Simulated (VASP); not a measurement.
## Electronic-structure run, with input and output: Al₃InN₄ (part 2 of 2)

Continued. System: Al₃InN₄ (8 atoms in the cell). Method: Kohn-Sham DFT of a periodic cell, PBEsol, VASP PAW PBE potentials, recommended, no spin polarisation (VASP 6.6.1); cutoff 200 eV, 11×7×11 k-mesh, Gaussian smearing of 0.02 eV. 

Geometry of the input (Å; fractional positions):
```
-3.0074  0.0000  0.0000
-0.0000  5.1735  -0.0717
1.5037  -2.5200  -4.8036
In 0.7396  0.4310  0.4792
Al 0.2563  0.9190  0.5125
Al 0.9861  0.3223  0.9722
Al 0.5178  0.8391  0.0356
N  0.5348  0.2032  0.0695
N  0.0684  0.7153  0.1368
N  0.8010  0.1210  0.6020
N  0.3361  0.6891  0.6722
```

## Parts of OUTCAR, continued
```
   k-points           NKPTS =    234   k-points in BZ     NKDIM =    234   number of bands    NBANDS=     26
   number of dos      NEDOS =    301   number of ions     NIONS =      8
   total plane-waves  NPLWV =   9408
   dimension x,y,z NGX =    14 NGY =   24 NGZ =   28
   dimension x,y,z NGXF=    28 NGYF=   48 NGZF=   56
   ions per type =               1   3   4
   NGX,Y,Z   is equivalent  to a cutoff of   7.74,  7.71,  8.27 a.u.
   NGXF,Y,Z  is equivalent  to a cutoff of  15.48, 15.42, 16.54 a.u.
 SYSTEM =  unknown system
   PREC   = accura    normal or accurate (medium, high low for compatibility)
   ISTART =      0    job   : 0-new  1-cont  2-samecut
   ICHARG =      2    charge: 1-file 2-atom 10-const
   ISPIN  =      1    spin polarized calculation?
   LNONCOLLINEAR =      F non collinear calculations
   LSORBIT =      F    spin-orbit coupling
   LASPH  =      T    aspherical Exc in radial PAW
   ENCUT  =  200.0 eV  14.70 Ry    3.83 a.u.   3.47  5.97  6.49*2*pi/ulx,y,z
   NELM   =     80;   NELMIN=  2; NELMDL= -5     # of ELM steps
   EDIFF  = 0.1E-06   stopping-criterion for ELM
   LREAL  =      F    real-space projection
   EDIFFG = 0.1E-05   stopping-criterion for IOM
   NSW    =      0    number of steps for IOM
   IBRION =     -1    ionic relax: 0-MD 1-quasi-New 2-CG
   NFREE  =      0    steps in history (QN), initial steepest desc. (CG)
   ISIF   =      2    stress and relaxation
   ISYM   =      2    0-nonsym 1-usesym 2-fastsym
   POTIM  = 0.5000    time-step for ionic-motion
   TEBEG  =    0.0;   TEEND  =   0.0 temperature during run
   PSTRESS=    0.0 pullay stress
   NELECT =      42.0000    total number of electrons
   NUPDOWN=      -1.0000    fix difference up-down
   EMIN   =  10.00;   EMAX   =-10.00  energy-range for DOS
   EFERMI =   0.00;   METHOD = LEGACY
   ISMEAR =     0;   SIGMA  =   0.02  broadening in eV -4-tet -1-fermi 0-gaus
   EFERMI_NEDOS =   21; number of points for ismear=-14 and -15
   IALGO  =     38    algorithm
   IMIX   =      4    mixing-type and parameters
     AMIX     =   0.40;   BMIX     =  1.00
     AMIX_MAG =   1.60;   BMIX_MAG =  1.00
  volume/ion in A,a.u.               =       9.41        63.50
  Fermi-wavevector in a.u.,A,eV,Ry     =   1.347705  2.546793 24.712374  1.816308
  Thomas-Fermi vector in A             =   2.475434
   LORBIT       =      0    0 simple, 1 ext, 2 COOP (PROOUT), +10 PAW based schemes
   GGA     = PS    functional components
   LHFCALC =     F    Hartree Fock is set to
   AEXX    =    0.0000 exact exchange contribution
   IVDW    =     0    specifies the selected vdW correction
   LEPSILON=     F    determine dielectric tensor
   LRPA    =     F    only Hartree local field effects (RPA)
 non-spin polarized calculation
 Gauss-broadening in eV      SIGMA  =   0.02
  energy-cutoff  :      200.00
  volume of cell :       75.28
 maximum number of plane-waves:       499
 NGX is ok and might be reduce to    14
   NGX =  7   NGY = 11   NGZ = 13

 number of electron      41.9999996 magnetization

 Free energy of the ion-electron system (eV)
  ---------------------------------------------------
  ext. energy  EPLUGINS =         0.00000000
  ---------------------------------------------------
  free energy    TOTEN  =       -55.22863359 eV

  energy without entropy =      -55.22863359  energy(sigma->0) =      -55.22863359

 E-fermi :   9.6030     XC(G=0): -12.1637

 val. band max:        9.4924404857   @ k =   0.0000  -0.0000   0.3636
 cond. band min:      12.0291230535   @ k =   0.0000   0.0000   0.0000
 fundamental gap:      2.5366825678
 Fermi energy:         9.6029629839

 k-point     1 :       0.0000    0.0000    0.0000
  band No.  band energies     occupation
      1      -8.2961      2.00000
      2      -6.5637      2.00000
      3      -6.4918      2.00000
      4      -5.6667      2.00000
      5      -4.0561      2.00000
      6      -4.0174      2.00000
      7      -3.6526      2.00000
      8      -3.2263      2.00000
      9      -2.8668      2.00000
     10       1.5769      2.00000
     11       2.3626      2.00000
     12       2.3980      2.00000
     13       6.7526      2.00000
     14       6.7872      2.00000
     15       6.8555      2.00000
     16       7.0946      2.00000
     17       7.8055      2.00000
     18       7.9096      2.00000
     19       9.0172      2.00000
     20       9.3204      2.00000
     21       9.4258      2.00000
     22      12.0291      0.00000
     23      13.7703      0.00000
     24      14.6047      0.00000
     25      15.7064      0.00000
     26      17.7508      0.00000

 k-point     2 :       0.0909   -0.0000   -0.0000
  band No.  band energies     occupation
      1      -8.2080      2.00000
      2      -6.5479      2.00000
      3      -6.4778      2.00000
      4      -5.6352      2.00000
      5      -4.0663      2.00000
      6      -4.0144      2.00000
      7      -3.6969      2.00000
      8      -3.1621      2.00000
      9      -2.8185      2.00000
     10       1.7233      2.00000
     11       2.4072      2.00000
     12       2.5959      2.00000
     13       6.0108      2.00000
     14       6.2877      2.00000
     15       7.0275      2.00000
     16       7.3605      2.00000
     17       7.5090      2.00000
     18       7.6525      2.00000
     19       8.7691      2.00000
     20       9.0170      2.00000
     21       9.3210      2.00000
     22      12.5110      0.00000
     23      14.0596      0.00000
     24      14.9361      0.00000
     25      16.0333      0.00000
     26      17.8821      0.00000

 k-point     3 :       0.1818    0.0000    0.0000
  band No.  band energies     occupation
      1      -7.9527      2.00000
      2      -6.5205      2.00000
      3      -6.4390      2.00000
      4      -5.5651      2.00000
      5      -4.0848      2.00000
      6      -3.9208      2.00000
      7      -3.8052      2.00000
      8      -3.0789      2.00000
      9      -2.6561      2.00000
     10       2.1022      2.00000
     11       2.6606      2.00000
     12       2.9639      2.00000
     13       4.9562      2.00000
     14       5.5413      2.00000
     15       6.3655      2.00000
     16       6.9007      2.00000
     17       7.2140      2.00000
     18       7.5047      2.00000
     19       8.1628      2.00000
     20       8.8275      2.00000
     21       9.1828      2.00000
     22      13.3709      0.00000
     23      14.7020      0.00000
     24      15.6469      0.00000
     25      16.7749      0.00000
     26      17.7530      0.00000

 k-point     4 :       0.2727    0.0000   -0.0000
  band No.  band energies     occupation
      1      -7.5762      2.00000
      2      -6.5107      2.00000
      3      -6.3596      2.00000
      4      -5.5058      2.00000
      5      -4.0328      2.00000
      6      -3.9301      2.00000
      7      -3.7373      2.00000
      8      -3.0415      2.00000
      9      -2.4468      2.00000
     10       2.6637      2.00000
     11       3.0829      2.00000
     12       3.4047      2.00000
     13       4.0010      2.00000
     14       5.0201      2.00000
     15       5.3935      2.00000
     16       5.9362      2.00000
     17       7.0387      2.00000
     18       7.3176      2.00000
     19       7.7919      2.00000
     20       8.4666      2.00000
     21       8.8907      2.00000
     22      14.1328      0.00000
     23      15.2456      0.00000
     24      16.1331      0.00000
     25      16.9057      0.00000
     26      17.5261      0.00000

 k-point     5 :       0.3636    0.0000    0.0000
  band No.  band energies     occupation
      1      -7.1809      2.00000
      2      -6.4902      2.00000
      3      -6.2769      2.00000
      4      -5.5105      2.00000
      5      -4.0388      2.00000
      6      -3.9593      2.00000
      7      -3.4623      2.00000
      8      -3.0427      2.00000
      9      -2.3136      2.00000
     10       3.0464      2.00000
     11       3.3410      2.00000
     12       3.4302      2.00000
     13       3.8695      2.00000
     14       4.5432      2.00000
     15       5.1409      2.00000
     16       5.3585      2.00000
     17       6.4498      2.00000
     18       7.1655      2.00000
     19       7.3801      2.00000
     20       7.8701      2.00000
     21       8.5630      2.00000
     22      14.6471      0.00000
     23      15.0182      0.00000
     24      15.9970      0.00000
     25      16.6909      0.00000
     26      17.5389      0.00000

 [... the levels of 18 k-points are left out ...]

 k-point    24 :      -0.4545    0.2857   -0.0000
  band No.  band energies     occupation
      1      -6.9494      2.00000
      2      -6.3347      2.00000
      3      -6.2292      2.00000
      4      -5.5445      2.00000
      5      -4.0894      2.00000
      6      -3.8978      2.00000
      7      -3.2480      2.00000
      8      -3.1071      2.00000
      9      -2.2586      2.00000
     10       2.4163      2.00000
     11       2.6708      2.00000
     12       2.9366      2.00000
     13       4.1813      2.00000
     14       4.8287      2.00000
     15       5.6090      2.00000
     16       6.1613      2.00000
     17       6.6021      2.00000
     18       7.0096      2.00000
     19       7.2636      2.00000
     20       7.9361      2.00000
     21       8.2797      2.00000
     22      14.1889      0.00000
     23      14.4889      0.00000
     24      14.9890      0.00000
     25      15.7940      0.00000
     26      17.0487      0.00000

 [... further k-points ...]

------------------------ aborting loop because EDIFF is reached ----------------------------------------

  FORCE on cell =-STRESS in cart. coord.  units (eV):
  Direction    XX          YY          ZZ          XY          YZ          ZX
  --------------------------------------------------------------------------------------
  -------------------------------------------------------------------------------------
  Total      -15.1082179    -15.7705308    -14.8873216     -0.0000000     -1.1504337     -0.0000000
  in kB     -321.5395213   -335.6351460   -316.8383138     -0.0000000    -24.4840203     -0.0000003
  external PRESSURE =    -324.6709937 kB  Pullay stress =       0.0000000 kB

 VOLUME and BASIS-vectors are now :
 -----------------------------------------------------------------------------
  energy-cutoff  :      200.00
  volume of cell :       75.28
      direct lattice vectors                 reciprocal lattice vectors
    -3.007396072  0.000000000  0.000000000    -0.332513569 -0.001432562 -0.103336564
    -0.000000000  5.173480837 -0.071720327    -0.000000000  0.191897853 -0.100670689
     1.503698032 -2.520007725 -4.803623362    -0.000000000 -0.002865124 -0.206673128

 POSITION                                       TOTAL-FORCE (eV/Angst)
 -----------------------------------------------------------------------------------
     -1.50370      1.02243     -2.33267         0.000000      0.061959      0.094480
      0.00000      3.46301     -2.52787         0.000000      0.045696      0.109588
     -1.50370     -0.78252     -4.69338        -0.000000      0.080517     -0.059961
     -1.50370      4.25135     -0.23104        -0.000000     -0.026578     -0.083431
     -1.50370      0.87586     -0.34845        -0.000000     -0.403784     -0.335597
      0.00000      3.35581     -0.70830         0.000000      0.020333      0.134699
     -1.50370     -0.89089     -2.90039        -0.000000      0.602024     -0.013252
     -0.00000      1.87088     -3.27859         0.000000     -0.380166      0.153475
 -----------------------------------------------------------------------------------
    total drift:                               -0.000852      0.000300     -0.003216

  FREE ENERGIE OF THE ION-ELECTRON SYSTEM (eV)
  ---------------------------------------------------
  free  energy   TOTEN  =       -55.2286335879 eV

  energy  without entropy=      -55.2286335879  energy(sigma->0) =      -55.22863359
```

## CONTCAR
```
Al3InN4
   1.00000000000000
    -3.0073960719000001    0.0000000000000000    0.0000000002000000
    -0.0000000001000000    5.1734808371999996   -0.0717203273000000
     1.5036980316999999   -2.5200077247000001   -4.8036233616999997
  In              Al              N
     1     3     4
Direct
     0.7395857168142257    0.4310332615754291    0.4791714536303857
     0.2562607967696664    0.9190276730528666    0.5125216135427806
     0.9861191820576991    0.3223232168129684    0.9722383441122986
     0.5177849654099091    0.8390849289793252    0.0355699108165624
     0.5347525467889085    0.2031536711165387    0.0695050935399948
     0.0683854806307664    0.7152767369375823    0.1367709812622522
     0.8009928646356173    0.1210238758308506    0.6019857292837330
     0.3361184368932228    0.6890766256944332    0.6722368738119826

  0.00000000E+00  0.00000000E+00  0.00000000E+00
  0.00000000E+00  0.00000000E+00  0.00000000E+00
  0.00000000E+00  0.00000000E+00  0.00000000E+00
  0.00000000E+00  0.00000000E+00  0.00000000E+00
  0.00000000E+00  0.00000000E+00  0.00000000E+00
  0.00000000E+00  0.00000000E+00  0.00000000E+00
  0.00000000E+00  0.00000000E+00  0.00000000E+00
  0.00000000E+00  0.00000000E+00  0.00000000E+00
```

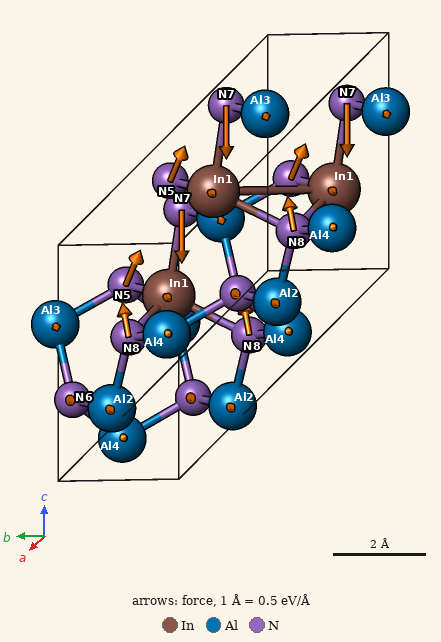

*Forces on the atoms as orange arrows (ball-and-stick view of the cell 2 times as large as that of the calculation, set on its symmetry axes, seen at an oblique angle; atoms are numbered from 1 in the order of the input).*

The largest act on N7 (0.60 eV/Å); N5 (0.53 eV/Å); N8 (0.41 eV/Å). The geometry is not a stationary point of this energy.

## Results in brief

- outcome: converged
- space group (tolerance 0.01 Å): Cm (8)
- electrons treated: 42
- free energy: −55.2286 eV
- Fermi energy of the self-consistent step: 9.603 eV
- gap on the k-point mesh: 2.54 eV
- gap on the band path: 2.53 eV
- pressure: −32.47 GPa
- largest force (length of the vector): 0.602 eV/Å
- hardware: 2 threads of Intel Xeon @ 2.50GHz (Skylake/Cascade Lake), 96 GiB of memory available, shared host
- wall time: 99 s (CPU time 3.1 min)
- peak memory: 0.29 GiB

The cell is under a tension of 32 GPa at this level, so it is not at its volume of zero pressure.

Refining the calculation:

A setting needs another look in the VASP run above. ENCUT = 200 eV lies below the default cutoff (ENMAX) of the N potential. An incomplete basis shows most in the stress, where it acts as a false pressure (Pulay stress), and so also in a relaxed cell. The usual choice for stresses is about 1.3 times the largest ENMAX.

So the calculation was run again with this line in the INCAR, and nothing else changed:

```
ENCUT = 520
```

|  | first run | second run |
| --- | --- | --- |
| pressure (GPa) | -32.47 | 56.36 |
| gap on the k mesh (eV) | 2.54 | 3.15 |
| largest force on an atom (eV/Å) | 0.602 | 0.205 |

With the change the pressure rises by 88.83 GPa and the largest force falls by 0.397 eV/Å. As far as this setting goes, the second run's values are the better ones. The other settings and the input cell are as before, and weren't tested. The first pressure is no guide to how far the cell lies from equilibrium.

Both runs used VASP 6.6.1, the later one in a build with local bug fixes that don't change this comparison. The second took 8.3 min on one core of an Intel Xeon 6975P-C, on a shared host.

The run was launched with:

```sh
cat potpaw_PBE.64/In_d/POTCAR potpaw_PBE.64/Al/POTCAR potpaw_PBE.64/N/POTCAR > POTCAR
mpirun -np 2 vasp_std > vasp.out
```
